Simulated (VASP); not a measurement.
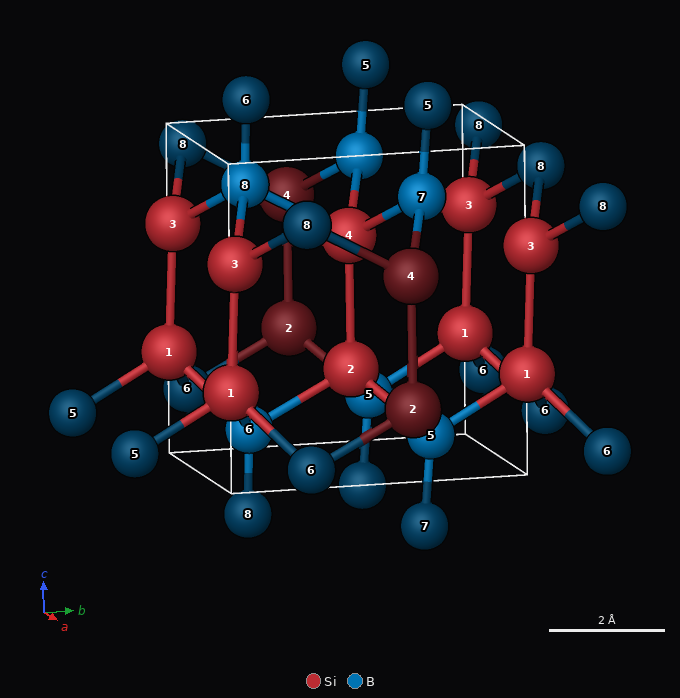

**Figure 1.** The input geometry (ball-and-stick view of the cell of the calculation, set on other vectors, seen slightly off an axis; neighbours outside the cell are drawn fainter; atoms are numbered from 1 in the order of the input).

Geometry relaxation of SiB (part 1 of 4)

SiB (8 atoms in the cell), computed with Kohn-Sham DFT of a periodic cell, PBE, VASP PAW PBE potentials, recommended, no spin polarisation (VASP 6.6.1).

The structure was built on a prototype by a generator; it need not be a known phase.

INCAR
```
  ALGO = Fast
  EDIFF = 1E-5
  EDIFFG = -0.03
  ENCUT = 520
  GGA = PE
  IBRION = 2
  ISIF = 3
  ISMEAR = 0
  ISYM = 0
  KPAR = 4
  LASPH = True
  LCHARG = False
  LREAL = Auto
  LWAVE = False
  NELM = 80
  NSW = 110
  PREC = Normal
  SIGMA = 0.15
```

KPOINTS
```
k-points
0
Gamma
  8 8 4
```

POSCAR
```
SiB
1.0
    6.3832285300      0.0149757100     -0.0239773300
   -1.5893224600      2.7484880400     -0.0420405200
   -0.0219375800     -0.1014948100      5.9196173700
Si B
4 4
Direct
    0.9985940000      0.9913226000      0.6929646700
    0.4850857500      0.9975160400      0.7136570200
    0.9841626700      0.9666182500      0.3029014600
    0.4940158900      0.9805540500      0.3056185300
    0.3318583300      0.2980264700      0.8558574400
    0.8362448300      0.3240153900      0.8743730300
    0.3531496500      0.3316302300      0.1326924600
    0.8365420500      0.3564087300      0.1356757000
```

Hardware: 4 threads of AMD EPYC (Zen 3), 1656 GiB of memory available, shared host.

Run as:
```bash
cat potpaw_PBE.64/Si/POTCAR potpaw_PBE.64/B/POTCAR > POTCAR
mpirun -np 4 vasp_std > vasp.out
```

OSZICAR
```
N       E                     dE             d eps       ncg     rms          rms(c)
DAV:   1     0.619812101075E+02    0.61981E+02   -0.11949E+04  5016   0.127E+03
DAV:   2    -0.444358499684E+02   -0.10642E+03   -0.10340E+03  6748   0.188E+02
DAV:   3    -0.493276488314E+02   -0.48918E+01   -0.48123E+01  6355   0.398E+01
DAV:   4    -0.493904510955E+02   -0.62802E-01   -0.62628E-01  6338   0.501E+00
DAV:   5    -0.493912367638E+02   -0.78567E-03   -0.78536E-03  6222   0.556E-01    0.116E+01
RMM:   6    -0.449645795166E+02    0.44267E+01   -0.13567E+01  5016   0.141E+01    0.563E+00
RMM:   7    -0.449854849346E+02   -0.20905E-01   -0.31516E+00  5061   0.795E+00    0.249E+00
RMM:   8    -0.449361147308E+02    0.49370E-01   -0.27923E-01  5020   0.312E+00    0.112E+00
RMM:   9    -0.449309566625E+02    0.51581E-02   -0.99974E-02  5017   0.159E+00    0.277E-01
RMM:  10    -0.449307015475E+02    0.25512E-03   -0.28431E-02  5300   0.766E-01    0.124E-01
RMM:  11    -0.449311469252E+02   -0.44538E-03   -0.54225E-03  5094   0.349E-01    0.701E-02
RMM:  12    -0.449310824130E+02    0.64512E-04   -0.94304E-04  5046   0.174E-01    0.299E-02
RMM:  13    -0.449311127576E+02   -0.30345E-04   -0.23584E-04  5205   0.813E-02    0.132E-02
RMM:  14    -0.449311158929E+02   -0.31353E-05   -0.39379E-05  3755   0.352E-02
   1 F= -.44931116E+02 E0= -.44916237E+02  d E =-.449311E+02
       N       E                     dE             d eps       ncg     rms          rms(c)
DAV:   1    -0.455370372360E+02   -0.60592E+00   -0.60368E+01  5085   0.496E+01    0.329E+00
RMM:   2    -0.453834379234E+02    0.15360E+00   -0.18711E+00  5016   0.906E+00    0.165E+00
RMM:   3    -0.453183198637E+02    0.65118E-01   -0.32217E-01  5016   0.354E+00    0.623E-01
RMM:   4    -0.453161423971E+02    0.21775E-02   -0.58916E-02  5041   0.146E+00    0.269E-01
RMM:   5    -0.453164734443E+02   -0.33105E-03   -0.91644E-03  5230   0.585E-01    0.138E-01
RMM:   6    -0.453166031108E+02   -0.12967E-03   -0.20141E-03  5184   0.268E-01    0.555E-02
RMM:   7    -0.453166181716E+02   -0.15061E-04   -0.38879E-04  5300   0.117E-01    0.226E-02
RMM:   8    -0.453166234793E+02   -0.53077E-05   -0.93551E-05  4863   0.566E-02
   2 F= -.45316623E+02 E0= -.45299281E+02  d E =-.385508E+00
       N       E                     dE             d eps       ncg     rms          rms(c)
DAV:   1    -0.454433130641E+02   -0.12669E+00   -0.73193E+00  5139   0.167E+01    0.115E+00
RMM:   2    -0.454203485282E+02    0.22965E-01   -0.18789E-01  5016   0.292E+00    0.573E-01
RMM:   3    -0.454108550876E+02    0.94934E-02   -0.42095E-02  5016   0.123E+00    0.156E-01
RMM:   4    -0.454109565073E+02   -0.10142E-03   -0.66300E-03  5039   0.496E-01    0.785E-02
RMM:   5    -0.454109940268E+02   -0.37520E-04   -0.10339E-03  5193   0.194E-01    0.484E-02
RMM:   6    -0.454110111656E+02   -0.17139E-04   -0.25571E-04  5135   0.925E-02    0.210E-02
RMM:   7    -0.454110132855E+02   -0.21199E-05   -0.53696E-05  4413   0.428E-02
   3 F= -.45411013E+02 E0= -.45394580E+02  d E =-.479897E+00
       N       E                     dE             d eps       ncg     rms          rms(c)
DAV:   1    -0.455689569420E+02   -0.15795E+00   -0.65681E+00  5343   0.161E+01    0.132E+00
RMM:   2    -0.455290814135E+02    0.39876E-01   -0.20296E-01  5016   0.305E+00    0.657E-01
RMM:   3    -0.455149962779E+02    0.14085E-01   -0.52064E-02  5016   0.133E+00    0.151E-01
RMM:   4    -0.455150501498E+02   -0.53872E-04   -0.72571E-03  5026   0.529E-01    0.909E-02
RMM:   5    -0.455150351930E+02    0.14957E-04   -0.12294E-03  5125   0.218E-01    0.592E-02
RMM:   6    -0.455150454405E+02   -0.10247E-04   -0.34898E-04  5123   0.110E-01    0.218E-02
RMM:   7    -0.455150493147E+02   -0.38741E-05   -0.73598E-05  4938   0.517E-02
   4 F= -.45515049E+02 E0= -.45498752E+02  d E =-.104036E+00
       N       E                     dE             d eps       ncg     rms          rms(c)
DAV:   1    -0.455154261856E+02   -0.38075E-03   -0.14083E-02  5864   0.746E-01    0.614E-02
RMM:   2    -0.455153371974E+02    0.88988E-04   -0.42999E-04  5016   0.138E-01    0.320E-02
RMM:   3    -0.455153051365E+02    0.32061E-04   -0.11091E-04  5017   0.604E-02    0.817E-03
RMM:   4    -0.455153042205E+02    0.91595E-06   -0.15826E-05  3012   0.240E-02
   5 F= -.45515304E+02 E0= -.45499005E+02  d E =-.104291E+00
       N       E                     dE             d eps       ncg     rms          rms(c)
DAV:   1    -0.455484163103E+02   -0.33111E-01   -0.20619E+00  5073   0.918E+00    0.616E-01
RMM:   2    -0.455418633388E+02    0.65530E-02   -0.49164E-02  5016   0.147E+00    0.293E-01
RMM:   3    -0.455402197880E+02    0.16436E-02   -0.82306E-03  5016   0.566E-01    0.147E-01
RMM:   4    -0.455398348625E+02    0.38493E-03   -0.24090E-03  5018   0.274E-01    0.509E-02
RMM:   5    -0.455398238923E+02    0.10970E-04   -0.31638E-04  5077   0.113E-01    0.235E-02
RMM:   6    -0.455398301603E+02   -0.62681E-05   -0.88943E-05  5033   0.538E-02
   6 F= -.45539830E+02 E0= -.45524652E+02  d E =-.245259E-01
       N       E                     dE             d eps       ncg     rms          rms(c)
DAV:   1    -0.455400073968E+02   -0.18350E-03   -0.98865E-03  5802   0.637E-01    0.421E-02
RMM:   2    -0.455399742840E+02    0.33113E-04   -0.22603E-04  5016   0.993E-02    0.200E-02
RMM:   3    -0.455399659980E+02    0.82860E-05   -0.38395E-05  4108   0.382E-02
   7 F= -.45539966E+02 E0= -.45524708E+02  d E =-.246618E-01
       N       E                     dE             d eps       ncg     rms          rms(c)
DAV:   1    -0.455583321662E+02   -0.18358E-01   -0.66275E-01  5187   0.522E+00    0.399E-01
RMM:   2    -0.455540860885E+02    0.42461E-02   -0.20510E-02  5016   0.932E-01    0.192E-01
RMM:   3    -0.455529665971E+02    0.11195E-02   -0.37077E-03  5016   0.376E-01    0.938E-02
RMM:   4    -0.455527009743E+02    0.26562E-03   -0.15097E-03  5016   0.205E-01    0.293E-02
RMM:   5    -0.455526937848E+02    0.71895E-05   -0.16575E-04  5044   0.858E-02    0.151E-02
RMM:   6    -0.455526946647E+02   -0.87984E-06   -0.52570E-05  4426   0.416E-02
   8 F= -.45552695E+02 E0= -.45538078E+02  d E =-.127287E-01
       N       E                     dE             d eps       ncg     rms          rms(c)
DAV:   1    -0.455542181491E+02   -0.15244E-02   -0.75579E-02  5718   0.177E+00    0.135E-01
RMM:   2    -0.455537344051E+02    0.48374E-03   -0.23505E-03  5016   0.315E-01    0.647E-02
RMM:   3    -0.455536051038E+02    0.12930E-03   -0.43459E-04  5016   0.128E-01    0.315E-02
RMM:   4    -0.455535752542E+02    0.29850E-04   -0.17470E-04  5016   0.697E-02    0.103E-02
RMM:   5    -0.455535744604E+02    0.79377E-06   -0.20130E-05  3251   0.294E-02
   9 F= -.45553574E+02 E0= -.45539081E+02  d E =-.136085E-01
       N       E                     dE             d eps       ncg     rms          rms(c)
DAV:   1    -0.455583586996E+02   -0.47834E-02   -0.12659E-01  5418   0.229E+00    0.161E-01
RMM:   2    -0.455578923703E+02    0.46633E-03   -0.35027E-03  5016   0.405E-01    0.801E-02
RMM:   3    -0.455577398992E+02    0.15247E-03   -0.61159E-04  5019   0.159E-01    0.401E-02
RMM:   4    -0.455577054921E+02    0.34407E-04   -0.22145E-04  5021   0.823E-02    0.133E-02
RMM:   5    -0.455577061199E+02   -0.62781E-06   -0.30760E-05  3541   0.358E-02
  10 F= -.45557706E+02 E0= -.45543565E+02  d E =-.413166E-02
       N       E                     dE             d eps       ncg     rms          rms(c)
DAV:   1    -0.455586108757E+02   -0.90538E-03   -0.44121E-02  5775   0.135E+00    0.951E-02
RMM:   2    -0.455584507242E+02    0.16015E-03   -0.12425E-03  5016   0.241E-01    0.472E-02
RMM:   3    -0.455583992094E+02    0.51515E-04   -0.22016E-04  5019   0.949E-02    0.237E-02
RMM:   4    -0.455583877198E+02    0.11490E-04   -0.77923E-05  5011   0.489E-02    0.809E-03
RMM:   5    -0.455583878597E+02   -0.13990E-06   -0.10909E-05  3143   0.215E-02
  11 F= -.45558388E+02 E0= -.45544352E+02  d E =-.481340E-02
       N       E                     dE             d eps       ncg     rms          rms(c)
DAV:   1    -0.455601987188E+02   -0.18110E-02   -0.85184E-02  5286   0.186E+00    0.136E-01
RMM:   2    -0.455597381821E+02    0.46054E-03   -0.25580E-03  5016   0.340E-01    0.668E-02
RMM:   3    -0.455595878158E+02    0.15037E-03   -0.81093E-04  5016   0.161E-01    0.140E-02
RMM:   4    -0.455595924572E+02   -0.46413E-05   -0.86139E-05  5051   0.624E-02
  12 F= -.45559592E+02 E0= -.45545805E+02  d E =-.120460E-02
       N       E                     dE             d eps       ncg     rms          rms(c)
DAV:   1    -0.455595939913E+02   -0.61754E-05   -0.36872E-05  5492   0.393E-02    0.559E-03
RMM:   2    -0.455595942617E+02   -0.27044E-06   -0.39221E-06  2347   0.130E-02
  13 F= -.45559594E+02 E0= -.45545809E+02  d E =-.120640E-02
       N       E                     dE             d eps       ncg     rms          rms(c)
DAV:   1    -0.455606977411E+02   -0.11037E-02   -0.52079E-02  5160   0.152E+00    0.720E-02
RMM:   2    -0.455606545760E+02    0.43165E-04   -0.92003E-04  5016   0.209E-01    0.343E-02
RMM:   3    -0.455606426201E+02    0.11956E-04   -0.16235E-04  5028   0.835E-02    0.162E-02
RMM:   4    -0.455606417216E+02    0.89846E-06   -0.38353E-05  3720   0.368E-02
  14 F= -.45560642E+02 E0= -.45547151E+02  d E =-.104746E-02
       N       E                     dE             d eps       ncg     rms          rms(c)
DAV:   1    -0.455609549912E+02   -0.31237E-03   -0.32556E-02  5457   0.120E+00    0.572E-02
RMM:   2    -0.455609285592E+02    0.26432E-04   -0.58730E-04  5016   0.167E-01    0.276E-02
RMM:   3    -0.455609217907E+02    0.67685E-05   -0.10266E-04  5029   0.664E-02    0.135E-02
RMM:   4    -0.455609212282E+02    0.56250E-06   -0.23966E-05  3364   0.292E-02
  15 F= -.45560921E+02 E0= -.45547631E+02  d E =-.132697E-02
       N       E                     dE             d eps       ncg     rms          rms(c)
DAV:   1    -0.455619458520E+02   -0.10241E-02   -0.44884E-02  5244   0.141E+00    0.760E-02
RMM:   2    -0.455618572999E+02    0.88552E-04   -0.81179E-04  5016   0.192E-01    0.374E-02
RMM:   3    -0.455618292849E+02    0.28015E-04   -0.17751E-04  5022   0.794E-02    0.148E-02
RMM:   4    -0.455618287368E+02    0.54808E-06   -0.40436E-05  3789   0.356E-02
  16 F= -.45561829E+02 E0= -.45548866E+02  d E =-.907509E-03
       N       E                     dE             d eps       ncg     rms          rms(c)
DAV:   1    -0.455622459735E+02   -0.41669E-03   -0.39705E-02  5448   0.133E+00    0.718E-02
RMM:   2    -0.455621686478E+02    0.77326E-04   -0.73607E-04  5016   0.182E-01    0.355E-02
RMM:   3    -0.455621440082E+02    0.24640E-04   -0.15759E-04  5022   0.751E-02    0.146E-02
RMM:   4    -0.455621432734E+02    0.73484E-06   -0.36517E-05  3680   0.339E-02
  17 F= -.45562143E+02 E0= -.45549431E+02  d E =-.122205E-02
       N       E                     dE             d eps       ncg     rms          rms(c)
DAV:   1    -0.455625556780E+02   -0.41167E-03   -0.30850E-02  5415   0.114E+00    0.637E-02
RMM:   2    -0.455625285231E+02    0.27155E-04   -0.71947E-04  5016   0.185E-01    0.334E-02
RMM:   3    -0.455625108769E+02    0.17646E-04   -0.16502E-04  5016   0.789E-02    0.103E-02
RMM:   4    -0.455625120084E+02   -0.11315E-05   -0.25132E-05  3400   0.318E-02
  18 F= -.45562512E+02 E0= -.45550027E+02  d E =-.368735E-03
       N       E                     dE             d eps       ncg     rms          rms(c)
DAV:   1    -0.455625131534E+02   -0.22765E-05   -0.79221E-05  6095   0.579E-02    0.387E-03
RMM:   2    -0.455625130800E+02    0.73464E-07   -0.16133E-06  2669   0.852E-03
  19 F= -.45562513E+02 E0= -.45550018E+02  d E =-.369807E-03
       N       E                     dE             d eps       ncg     rms          rms(c)
DAV:   1    -0.455626843409E+02   -0.17119E-03   -0.10606E-02  5346   0.650E-01    0.453E-02
RMM:   2    -0.455626412704E+02    0.43071E-04   -0.30094E-04  5016   0.117E-01    0.230E-02
RMM:   3    -0.455626246810E+02    0.16589E-04   -0.86247E-05  5016   0.542E-02    0.507E-03
RMM:   4    -0.455626249940E+02   -0.31302E-06   -0.99128E-06  2934   0.210E-02
  20 F= -.45562625E+02 E0= -.45550154E+02  d E =-.111914E-03
       N       E                     dE             d eps       ncg     rms          rms(c)
DAV:   1    -0.455626300756E+02   -0.53946E-05   -0.28844E-04  5754   0.106E-01    0.738E-03
RMM:   2    -0.455626287470E+02    0.13286E-05   -0.76440E-06  2662   0.186E-02
  21 F= -.45562629E+02 E0= -.45550156E+02  d E =-.115667E-03
```

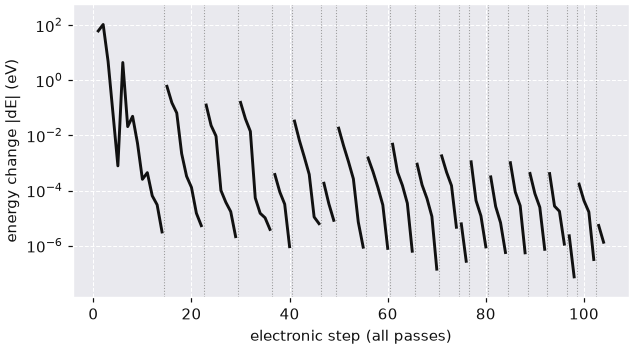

**Figure 2.** Convergence of the self-consistent field: energy change |dE| against the electronic step. Each stretch between dotted lines is the SCF of one geometry step of a relaxation. The 21 ionic steps take 2 to 14 electronic steps each. The density is held fixed in the first few steps, and dE rises again when its update begins.

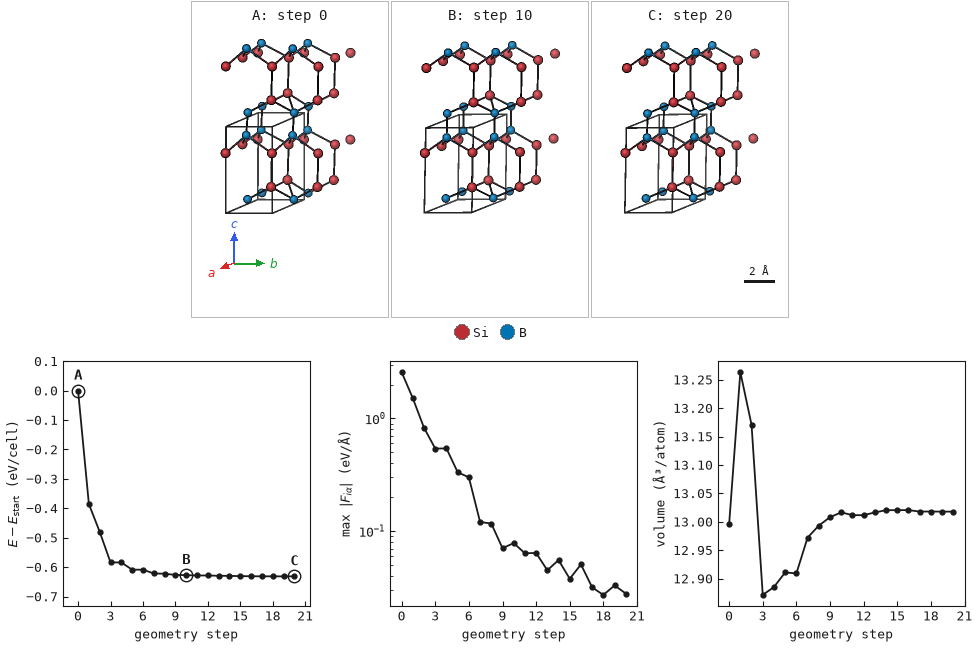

**Figure 3.** Frames of the relaxation (ball-and-stick view of the cell of the calculation, repeated 1 × 2 × 2, seen slightly off an axis) above the curves, on which the letters mark them (steps are counted from 0).

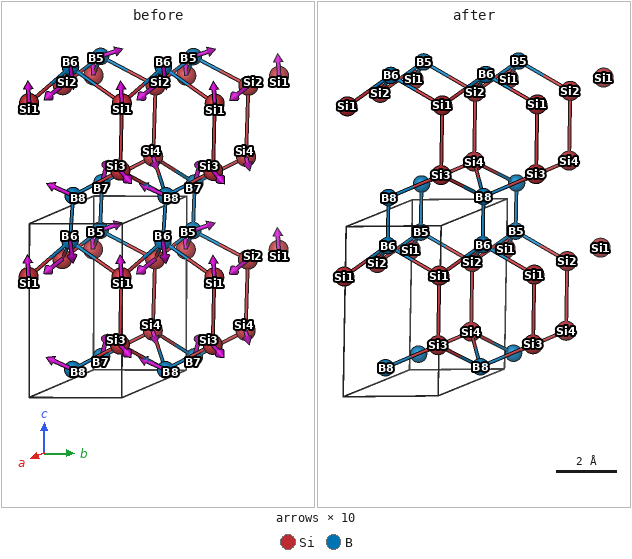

**Figure 4.** Before (left) and after (right) the relaxation, at one scale (ball-and-stick view of the cell of the calculation, repeated 1 × 2 × 2, seen slightly off an axis). The pink arrows give the displacements (without the part carried along by the change of the cell), magnified 10 times. The largest move relative to the cell is that of B7, 0.13 Å. By element the largest moves are B 0.13 Å, Si 0.11 Å. The drawn cell changes as follows: a 6.383 → 6.405 Å (+0.3 %), b 3.175 → 3.247 Å (+2.3 %), c 5.921 → 5.802 Å (−2.0 %), α 91.5° → 90.0°, β 90.4° → 90.0°, γ 119.9° → 120.3°; the volume changes by +0.2 %. Among the contacts that change: Si3–B7 2.298 → 2.064 Å, Si2–B5 1.865 → 2.061 Å, Si3–B8 1.920 → 2.062 Å, Si4–B8 2.171 → 2.066 Å. Among the angles that change: B7–Si4–B8 92.8° → 101.7°, Si3–B8–Si4 93.7° → 101.7°, Si1–B6–B8 123.4° → 115.6°. The space group (tolerance 0.01 Å) goes from P1 (No. 1) to Pm (No. 6). After 20 geometry steps the energy has fallen by 0.632 eV per cell of the calculation. Largest force component: 2.6 eV/Å at the start, 0.028 eV/Å at the end. (Atoms are counted from 1 in the order of the input.)

Parts of OUTCAR
```
EDIFF = 1E-5
   EDIFFG = -0.03
   ENCUT = 520
   GGA = PE
   IBRION = 2
   ISIF = 3
   ISMEAR = 0
   ISYM = 0
   LASPH = True
   LREAL = Auto
   NELM = 80
   NSW = 110
   PREC = Normal

 ion  position               nearest neighbor table
   1  0.999  0.991  0.693-   5 2.06   6 2.10   6 2.16   3 2.31   2 3.10
   2  0.485  0.998  0.714-   5 1.86   5 2.13   6 2.15   4 2.42   1 3.10
   3  0.984  0.967  0.303-   8 1.92   8 2.15   7 2.30   1 2.31   4 3.14
   4  0.494  0.981  0.306-   7 2.03   7 2.04   8 2.17   2 2.42   3 3.14
   5  0.332  0.298  0.856-   7 1.64   2 1.86   1 2.06   2 2.13
   6  0.836  0.324  0.874-   8 1.55   1 2.10   2 2.15   1 2.16
   7  0.353  0.332  0.133-   5 1.64   4 2.03   4 2.04   3 2.30
   8  0.837  0.356  0.136-   6 1.55   3 1.92   3 2.15   4 2.17

IMPORTANT INFORMATION: All symmetrisations will be switched off!
NOSYMM: (Re-)initialisation of all symmetry stuff for point group C_1.

----------------------------------------------------------------------------------------

                                     Primitive cell

  volume of cell :     103.9635

  direct lattice vectors                    reciprocal lattice vectors
     6.383228530  0.014975710 -0.023977330     0.156456211  0.090503934  0.002131548
    -1.589322460  2.748488040 -0.042040520    -0.000829300  0.363452127  0.006228496
    -0.021937580 -0.101494810  5.919617370     0.000627834  0.002947785  0.168982705

  length of vectors
     6.383291130  3.175200748  5.920528039     0.180759651  0.363506438  0.169009581

  position of ions in fractional coordinates (direct lattice)
     0.998594000  0.991322600  0.692964670
     0.485085750  0.997516040  0.713657020
     0.984162670  0.966618250  0.302901460
     0.494015890  0.980554050  0.305618530
     0.331858330  0.298026470  0.855857440
     0.836244830  0.324015390  0.874373030
     0.353149650  0.331630230  0.132692460
     0.836542050  0.356408730  0.135675700

  ion indices of the primitive-cell ions
   primitive index   ion index
                 1           1
                 2           2
                 3           3
                 4           4
                 5           5
                 6           6
                 7           7
                 8           8

----------------------------------------------------------------------------------------

 KPOINTS: k-points

Automatic generation of k-mesh.
 Grid dimensions read from file:
 generate k-points for:    8    8    4

 Generating k-lattice:

  Cartesian coordinates                     Fractional coordinates (reciprocal lattice)
     0.019557026  0.011312992  0.000266444     0.125000000 -0.000000000  0.000000000
    -0.000103662  0.045431516  0.000778562    -0.000000000  0.125000000  0.000000000
     0.000156959  0.000736946  0.042245676    -0.000000000  0.000000000  0.250000000

  Length of vectors
     0.022594956  0.045438305  0.042252395

  Shift w.r.t. Gamma in fractional coordinates (k-lattice)
     0.000000000  0.000000000  0.000000000
```

Run time: the PBE cell relaxation behind this (8 atoms in its input) took 5.5 min of wall time on 4 MPI ranks of AMD EPYC 7R13 (Zen 3). The machine was shared with other jobs, which can slow a run.

Checking the settings:

There is a warning in the output of the VASP run above:

```
You have a (more or less) 'small supercell' and for smaller cells
it is recommended to use the reciprocal-space projection scheme!
The real-space optimization is not efficient for small cells and it
is also less accurate ...
Therefore, set LREAL=.FALSE. in the INCAR file.
```

LREAL = Auto evaluates the projectors on a real-space grid. That approximation is meant to save time in large cells, and LREAL = .FALSE. avoids its error.

The run was repeated with this line in the INCAR, all else as before:

```
LREAL = .FALSE.
```

The warning no longer appears.

|  | first run | second run |
| --- | --- | --- |
| energy per atom, σ → 0 (eV) | -5.6938 | -5.6934 |
| relaxed length of the first cell vector (Å) | 6.405 | 6.407 |
| relaxed length of the second cell vector (Å) | 3.247 | 3.247 |
| relaxed length of the third cell vector (Å) | 5.802 | 5.803 |

Here the values hardly move, which could only be known by checking. The table's cell vectors are those of the input file, which needn't be the axes named or drawn above.

Both runs used VASP 6.6.1, the later one in a build with local bug fixes. The second took 12 min on one core of an Intel Xeon Platinum 8375C, on a shared host.
